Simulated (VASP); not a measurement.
**MgSnO2: geometry relaxation (part 3 of 4)**

The same run, continued: MgSnO2 (8 atoms in the cell); Kohn-Sham DFT of a periodic cell, PBE, VASP PAW PBE potentials, recommended, no spin polarisation (VASP 6.6.1); cutoff 520 eV, 3×5×4 k-mesh, Gaussian smearing of 0.05 eV. The structure was built on a prototype by a generator; it need not be a known phase.

Geometry of the input (Å; fractional positions):
```
7.7211  -0.0503  -0.0121
-0.0252  3.8655  -0.0480
-0.0081  -0.0643  5.2875
Mg 0.9930  0.9969  0.9316
Mg 0.5160  0.0260  0.8823
Sn 0.2439  0.4772  0.1850
Sn 0.7525  0.5061  0.2375
O  0.2507  0.0001  0.0009
O  0.7616  0.0074  0.9588
O  0.9950  0.4542  0.9999
O  0.4926  0.4683  0.9988
```

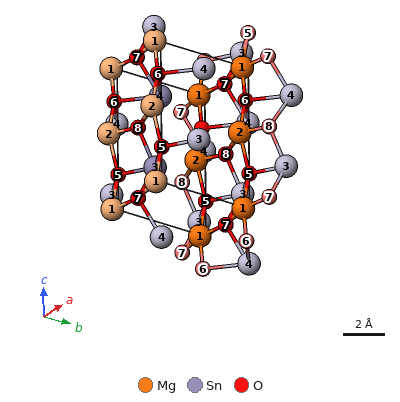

**Figure 1.** The starting structure (ball-and-stick view of the cell of the calculation, set on other vectors, seen at an oblique angle; neighbours outside the cell are drawn fainter; atoms are numbered from 1 in the order of the input). An atom can appear more than once, as a periodic image.

Parts of OUTCAR, continued
```
  FREE ENERGIE OF THE ION-ELECTRON SYSTEM (eV)
  ---------------------------------------------------
  free  energy   TOTEN  =       -44.1240814738 eV

  energy  without entropy=      -44.1240814738  energy(sigma->0) =      -44.12408147

--------------------------------------- Ionic step        3  -------------------------------------------

 number of electron      56.0000001 magnetization

------------------------ aborting loop because EDIFF is reached ----------------------------------------

  FORCE on cell =-STRESS in cart. coord.  units (eV):
  Direction    XX          YY          ZZ          XY          YZ          ZX
  --------------------------------------------------------------------------------------
  -------------------------------------------------------------------------------------
  Total       -2.3963957     -4.6241701     -2.2209864      0.3237647     -0.2210476      0.7998128
  in kB      -23.2542520    -44.8722287    -21.5521076      3.1417619     -2.1450114      7.7612589
  external PRESSURE =     -29.8928627 kB  Pullay stress =       0.0000000 kB

 VOLUME and BASIS-vectors are now :
 -----------------------------------------------------------------------------
  energy-cutoff  :      520.00
  volume of cell :      165.11
      direct lattice vectors                 reciprocal lattice vectors
     7.896624290 -0.016979688  0.000577556     0.126636962  0.000265008 -0.000013094
    -0.008319063  3.975592937  0.004863797     0.000540886  0.251536282 -0.000280965
     0.000531523  0.005873446  5.259275329    -0.000014407 -0.000232651  0.190140525

 POSITION                                       TOTAL-FORCE (eV/Angst)
 -----------------------------------------------------------------------------------
      0.01158      3.87579      4.86419        -0.287066      0.592638     -0.258388
      4.04561      0.01263      4.64088        -0.989000     -0.265663      0.843860
      1.94837      1.92910      1.02796         0.590999      0.015722      0.328687
      5.92522      1.99411      1.17855        -0.414660     -0.154106     -1.667137
      1.96967      3.93323      5.23795         0.168195      0.010739     -0.290123
      5.92553     -0.00424      5.09098         0.467707     -0.267057      1.039296
      7.84980      1.91260      0.02773         0.081500     -0.143809      0.169556
      3.92213      1.95192      0.01489         0.382325      0.211536     -0.165752
 -----------------------------------------------------------------------------------
    total drift:                               -0.007509      0.010213      0.027225

  FREE ENERGIE OF THE ION-ELECTRON SYSTEM (eV)
  ---------------------------------------------------
  free  energy   TOTEN  =       -44.2679433528 eV

  energy  without entropy=      -44.2679433528  energy(sigma->0) =      -44.26794335

[... ionic steps 4 to 18 ...]

--------------------------------------- Ionic step       19  -------------------------------------------

 number of electron      55.9999956 magnetization

------------------------ aborting loop because EDIFF is reached ----------------------------------------

  FORCE on cell =-STRESS in cart. coord.  units (eV):
  Direction    XX          YY          ZZ          XY          YZ          ZX
  --------------------------------------------------------------------------------------
  -------------------------------------------------------------------------------------
  Total        0.0211908      0.1465797      0.0150439      0.0240188     -0.0476374      0.0435551
  in kB        0.2143303      1.4825503      0.1521585      0.2429333     -0.4818191      0.4405290
  external PRESSURE =       0.6163464 kB  Pullay stress =       0.0000000 kB

 VOLUME and BASIS-vectors are now :
 -----------------------------------------------------------------------------
  energy-cutoff  :      520.00
  volume of cell :      158.41
      direct lattice vectors                 reciprocal lattice vectors
     7.839257235 -0.001382421  0.082276847     0.127577116  0.000006855 -0.001334750
    -0.000286850  3.871937511 -0.007531110     0.000039937  0.258269673  0.000534346
     0.054607576 -0.010807117  5.219407171    -0.002011022  0.000372551  0.191614452

 POSITION                                       TOTAL-FORCE (eV/Angst)
 -----------------------------------------------------------------------------------
      0.06737      3.82979      4.74281         0.019283      0.011766      0.004109
      3.98686      3.82564      4.72067        -0.007518      0.024084     -0.004506
      1.98076      1.90676      1.09022        -0.010245     -0.003976     -0.009861
      5.85520      1.90509      1.12480        -0.006668     -0.000132     -0.012453
      2.02639      3.82930      5.18276        -0.004217      0.006064      0.014451
      5.93788      3.82826      5.21493         0.005814      0.006336      0.020578
      0.00735      1.90708      0.03133        -0.004510     -0.030612     -0.021143
      3.97958      1.89216      5.20889         0.008062     -0.013530      0.008825
 -----------------------------------------------------------------------------------
    total drift:                                0.033436      0.008613     -0.012320

  FREE ENERGIE OF THE ION-ELECTRON SYSTEM (eV)
  ---------------------------------------------------
  free  energy   TOTEN  =       -44.6822225135 eV

  energy  without entropy=      -44.6822225135  energy(sigma->0) =      -44.68222251

--------------------------------------- Ionic step       20  -------------------------------------------

 number of electron      55.9999957 magnetization

------------------------ aborting loop because EDIFF is reached ----------------------------------------

  FORCE on cell =-STRESS in cart. coord.  units (eV):
  Direction    XX          YY          ZZ          XY          YZ          ZX
  --------------------------------------------------------------------------------------
  -------------------------------------------------------------------------------------
  Total       -0.0811105      0.1088937     -0.0211970      0.0306352     -0.0499377      0.0290235
  in kB       -0.8194958      1.1002013     -0.2141623      0.3095213     -0.5045428      0.2932375
  external PRESSURE =       0.0221811 kB  Pullay stress =       0.0000000 kB

 VOLUME and BASIS-vectors are now :
 -----------------------------------------------------------------------------
  energy-cutoff  :      520.00
  volume of cell :      158.58
      direct lattice vectors                 reciprocal lattice vectors
     7.840550078 -0.001686331  0.087441823     0.127557882  0.000011356 -0.001417416
    -0.000435300  3.873558246 -0.008139250     0.000049120  0.258161781  0.000574313
     0.058028069 -0.011628133  5.222042722    -0.002135849  0.000402189  0.191520573

 POSITION                                       TOTAL-FORCE (eV/Angst)
 -----------------------------------------------------------------------------------
      0.07043      3.83032      4.74539         0.029437      0.015334      0.005270
      3.99173      3.82617      4.72495        -0.015067      0.027656      0.006419
      1.98130      1.90752      1.09186        -0.016314     -0.004078     -0.029558
      5.85636      1.90562      1.12939        -0.012221      0.001456     -0.037036
      2.03078      3.83004      5.18765        -0.011893      0.006950      0.014964
      5.94133      3.82840      5.22274         0.014932      0.012106      0.024793
      0.00708      1.90807      0.02705        -0.005897     -0.038588     -0.001167
      3.98313      1.89239      5.21298         0.017022     -0.020835      0.016314
 -----------------------------------------------------------------------------------
    total drift:                                0.030988      0.010734     -0.020600

  FREE ENERGIE OF THE ION-ELECTRON SYSTEM (eV)
  ---------------------------------------------------
  free  energy   TOTEN  =       -44.6823777404 eV

  energy  without entropy=      -44.6823777404  energy(sigma->0) =      -44.68237774

--------------------------------------- Ionic step       21  -------------------------------------------

 number of electron      55.9999958 magnetization

 Free energy of the ion-electron system (eV)
  ---------------------------------------------------
  ext. energy  EPLUGINS =         0.00000000
  ---------------------------------------------------
  free energy    TOTEN  =       -44.68278302 eV

  energy without entropy =      -44.68278302  energy(sigma->0) =      -44.68278302

 E-fermi :   2.5845     XC(G=0):  -8.3431

 val. band max:        2.3207040075   @ k =   0.0000   0.0000   0.5000
 cond. band min:       4.0247144598   @ k =   0.0000   0.0000   0.5000
 fundamental gap:      1.7040104523
 Fermi energy:         2.5845265712

 k-point     1 :       0.0000    0.0000    0.0000
  band No.  band energies     occupation
      1     -18.1248      2.00000
      2     -18.0262      2.00000
      3     -18.0206      2.00000
      4     -17.8784      2.00000
      5     -17.8704      2.00000
      6     -17.8673      2.00000
      7     -17.8665      2.00000
      8     -17.8626      2.00000
      9     -17.8607      2.00000
     10     -17.8206      2.00000
     11     -15.7696      2.00000
     12     -14.8227      2.00000
     13     -14.7162      2.00000
     14     -13.8770      2.00000
     15      -3.6367      2.00000
     16      -3.1784      2.00000
     17      -2.1145      2.00000
     18      -2.0360      2.00000
     19      -1.3077      2.00000
     20      -0.9530      2.00000
     21      -0.6872      2.00000
     22      -0.6004      2.00000
     23      -0.3461      2.00000
     24       0.4311      2.00000
     25       0.6652      2.00000
     26       0.7712      2.00000
     27       0.7794      2.00000
     28       1.8594      2.00000
     29       4.4028      0.00000
     30       5.4203      0.00000
     31       7.3847      0.00000
     32       8.0864      0.00000
     33       8.7160      0.00000

 k-point     2 :       0.3333    0.0000   -0.0000
  band No.  band energies     occupation
      1     -18.1081      2.00000
      2     -18.0693      2.00000
      3     -17.9678      2.00000
      4     -17.9064      2.00000
      5     -17.8755      2.00000
      6     -17.8706      2.00000
      7     -17.8683      2.00000
      8     -17.8634      2.00000
      9     -17.8435      2.00000
     10     -17.8277      2.00000
     11     -15.6312      2.00000
     12     -15.2619      2.00000
     13     -14.3015      2.00000
     14     -13.9858      2.00000
     15      -3.5354      2.00000
     16      -3.2925      2.00000
     17      -1.9796      2.00000
     18      -1.8820      2.00000
     19      -1.5794      2.00000
     20      -1.4491      2.00000
     21      -0.5958      2.00000
     22      -0.0349      2.00000
     23      -0.0216      2.00000
     24       0.0985      2.00000
     25       0.5235      2.00000
     26       0.5425      2.00000
     27       1.0620      2.00000
     28       1.5346      2.00000
     29       5.0468      0.00000
     30       5.8154      0.00000
     31       6.8868      0.00000
     32       7.5101      0.00000
     33       8.5095      0.00000

 k-point     3 :      -0.0000    0.2000    0.0000
  band No.  band energies     occupation
      1     -18.1027      2.00000
      2     -18.0179      2.00000
      3     -18.0147      2.00000
      4     -17.9221      2.00000
      5     -17.8842      2.00000
      6     -17.8746      2.00000
      7     -17.8695      2.00000
      8     -17.8657      2.00000
      9     -17.8404      2.00000
     10     -17.8188      2.00000
     11     -15.5672      2.00000
     12     -14.7427      2.00000
     13     -14.6815      2.00000
     14     -14.0267      2.00000
     15      -4.2898      2.00000
     16      -3.2953      2.00000
     17      -2.0145      2.00000
     18      -1.9127      2.00000
     19      -1.8905      2.00000
     20      -0.9137      2.00000
     21      -0.7125      2.00000
     22      -0.1372      2.00000
     23       0.2238      2.00000
     24       0.3988      2.00000
     25       0.4405      2.00000
     26       0.4519      2.00000
     27       1.1455      2.00000
     28       1.8881      2.00000
     29       4.6855      0.00000
     30       5.8171      0.00000
     31       6.9268      0.00000
     32       7.3586      0.00000
     33       8.4750      0.00000

 k-point     4 :       0.3333    0.2000    0.0000
  band No.  band energies     occupation
      1     -18.0871      2.00000
      2     -18.0530      2.00000
      3     -17.9737      2.00000
      4     -17.9338      2.00000
      5     -17.8810      2.00000
      6     -17.8773      2.00000
      7     -17.8743      2.00000
      8     -17.8715      2.00000
      9     -17.8358      2.00000
     10     -17.8247      2.00000
     11     -15.4463      2.00000
     12     -15.1259      2.00000
     13     -14.3391      2.00000
     14     -14.1035      2.00000
     15      -4.0903      2.00000
     16      -3.6022      2.00000
     17      -2.0533      2.00000
     18      -1.9433      2.00000
     19      -1.3206      2.00000
     20      -1.1364      2.00000
     21      -0.7122      2.00000
     22      -0.6913      2.00000
     23       0.0470      2.00000
     24       0.2969      2.00000
     25       0.7952      2.00000
     26       0.8890      2.00000
     27       1.1849      2.00000
     28       1.6011      2.00000
     29       5.2292      0.00000
     30       5.8490      0.00000
     31       7.2230      0.00000
     32       7.2994      0.00000
     33       7.6983      0.00000

 k-point     5 :      -0.3333    0.2000    0.0000
  band No.  band energies     occupation
      1     -18.0871      2.00000
      2     -18.0530      2.00000
      3     -17.9737      2.00000
      4     -17.9338      2.00000
      5     -17.8810      2.00000
      6     -17.8773      2.00000
      7     -17.8741      2.00000
      8     -17.8717      2.00000
      9     -17.8358      2.00000
     10     -17.8247      2.00000
     11     -15.4463      2.00000
     12     -15.1258      2.00000
     13     -14.3393      2.00000
     14     -14.1034      2.00000
     15      -4.0902      2.00000
     16      -3.6023      2.00000
     17      -2.0533      2.00000
     18      -1.9431      2.00000
     19      -1.3208      2.00000
     20      -1.1358      2.00000
     21      -0.7129      2.00000
     22      -0.6911      2.00000
     23       0.0468      2.00000
     24       0.2972      2.00000
     25       0.7941      2.00000
     26       0.8903      2.00000
     27       1.1850      2.00000
     28       1.6008      2.00000
     29       5.2293      0.00000
     30       5.8486      0.00000
     31       7.2217      0.00000
     32       7.2999      0.00000
     33       7.6997      0.00000

 [... the levels of 18 k-points are left out ...]

 k-point    24 :       0.0000    0.0000    0.5000
  band No.  band energies     occupation
      1     -18.1244      2.00000
      2     -18.0261      2.00000
      3     -18.0220      2.00000
      4     -17.8784      2.00000
      5     -17.8706      2.00000
      6     -17.8675      2.00000
      7     -17.8666      2.00000
      8     -17.8627      2.00000
      9     -17.8605      2.00000
     10     -17.8196      2.00000
     11     -15.7619      2.00000
     12     -14.8187      2.00000
     13     -14.7106      2.00000
     14     -13.8770      2.00000
     15      -3.6520      2.00000
     16      -3.5548      2.00000
     17      -2.0938      2.00000
     18      -2.0159      2.00000
     19      -1.2966      2.00000
     20      -0.9352      2.00000
     21      -0.8815      2.00000
     22      -0.6373      2.00000
     23      -0.5959      2.00000
     24       0.6292      2.00000
     25       0.7731      2.00000
     26       0.7798      2.00000
     27       1.7302      2.00000
     28       2.3207      2.00000
     29       4.0247      0.00000
     30       5.2753      0.00000
     31       7.2192      0.00000
     32       7.6923      0.00000
     33       7.7368      0.00000

 [... further k-points ...]

------------------------ aborting loop because EDIFF is reached ----------------------------------------

  FORCE on cell =-STRESS in cart. coord.  units (eV):
  Direction    XX          YY          ZZ          XY          YZ          ZX
  --------------------------------------------------------------------------------------
  -------------------------------------------------------------------------------------
  Total       -0.1364768      0.0146698     -0.0560138      0.0053227     -0.0223219      0.0288865
  in kB       -1.3779318      0.1481126     -0.5655412      0.0537405     -0.2253724      0.2916518
  external PRESSURE =      -0.5984535 kB  Pullay stress =       0.0000000 kB

 VOLUME and BASIS-vectors are now :
 -----------------------------------------------------------------------------
  energy-cutoff  :      520.00
  volume of cell :      158.69
      direct lattice vectors                 reciprocal lattice vectors
     7.838270707 -0.000729253  0.091715675     0.127596552 -0.000005222 -0.001486370
     0.000048526  3.876606041 -0.009452633     0.000016260  0.257959215  0.000661509
     0.060843696 -0.013398021  5.223139200    -0.002240501  0.000466936  0.191483041

 POSITION                                       TOTAL-FORCE (eV/Angst)
 -----------------------------------------------------------------------------------
      0.07467      3.83213      4.74578         0.021424     -0.009864     -0.000742
      3.99381      3.82904      4.72698        -0.003952      0.002157      0.009037
      1.98067      1.90887      1.09142        -0.025182      0.006734     -0.009213
      5.85474      1.90760      1.13102        -0.012668      0.008780     -0.010882
      2.03352      3.83184      5.19007        -0.004428     -0.001388      0.009816
      5.94299      3.83060      5.22788         0.013585      0.002293      0.012742
      0.00697      1.90818      0.02390         0.000153     -0.010243     -0.008520
      3.98542      1.89205      5.21570         0.011067      0.001531     -0.002238
 -----------------------------------------------------------------------------------
    total drift:                                0.018783      0.020117      0.012437

  FREE ENERGIE OF THE ION-ELECTRON SYSTEM (eV)
  ---------------------------------------------------
  free  energy   TOTEN  =       -44.6827830238 eV

  energy  without entropy=      -44.6827830238  energy(sigma->0) =      -44.68278302

 reached required accuracy - stopping structural energy minimisation
```

CONTCAR
```
MgSnO2
   1.00000000000000
     7.8382707070010227   -0.0007292530330059    0.0917156746376776
     0.0000485264087706    3.8766060407418297   -0.0094526329800236
     0.0608436961789962   -0.0133980209722774    5.2231391997372398
  Mg              Sn              O
     2     2     4
Direct
     0.0024542367192767    0.9916729910744322    0.9103585962438735
     0.5025502542106001    0.9909283812621709    0.8979771239858321
     0.2510940098432525    0.4931642992580894    0.2054419128138882
     0.7453541394929268    0.4929266460196447    0.2043448517982947
     0.2517359872226295    0.9919237142816427    0.9910439306079454
     0.7505150511702033    0.9916938043266453    0.9895233063996179
     0.0008437123186785    0.4922487282954452    0.0054518737877803
     0.5007634690224340    0.4915872054819251    0.9906726643627616

  0.00000000E+00  0.00000000E+00  0.00000000E+00
  0.00000000E+00  0.00000000E+00  0.00000000E+00
  0.00000000E+00  0.00000000E+00  0.00000000E+00
  0.00000000E+00  0.00000000E+00  0.00000000E+00
  0.00000000E+00  0.00000000E+00  0.00000000E+00
  0.00000000E+00  0.00000000E+00  0.00000000E+00
  0.00000000E+00  0.00000000E+00  0.00000000E+00
  0.00000000E+00  0.00000000E+00  0.00000000E+00
```

(Continued in part 4 of 4.)

Cost: the PBE cell relaxation behind this (8 atoms in its input) needed 12 min (wall time) on 2 MPI ranks of Intel Xeon Platinum 8259CL (Skylake/Cascade Lake). The command was `mpirun -np 2 vasp_std > vasp.out`. The host was shared, so the time is rough.

Refining the calculation:

The output of the VASP run above holds a warning:

```
You have a (more or less) 'small supercell' and for smaller cells
it is recommended to use the reciprocal-space projection scheme!
The real-space optimization is not efficient for small cells and it
is also less accurate ...
Therefore, set LREAL=.FALSE. in the INCAR file.
```

LREAL = Auto evaluates the projectors on a real-space grid. That approximation is meant to save time in large cells, and LREAL = .FALSE. avoids its error.

The run was repeated with this line in the INCAR, all else as before:

```
LREAL = .FALSE.
```

The warning no longer appears.

|  | first run | second run |
| --- | --- | --- |
| energy per atom, σ → 0 (eV) | -5.5853 | -5.6602 |
| relaxed volume per atom (Å³) | 19.84 | 17.39 |
| gap on the k mesh (eV) | 1.70 | 1.87 |

The two relaxations end in noticeably different cells, so the difference may come largely from reaching another minimum, and not from the setting alone. The second run's values belong to that other cell.

Both runs used VASP 6.6.1, the later one in a build with local bug fixes that don't change this comparison. The second took 49 min on one core of an Intel Xeon 6975P-C, on a shared host.
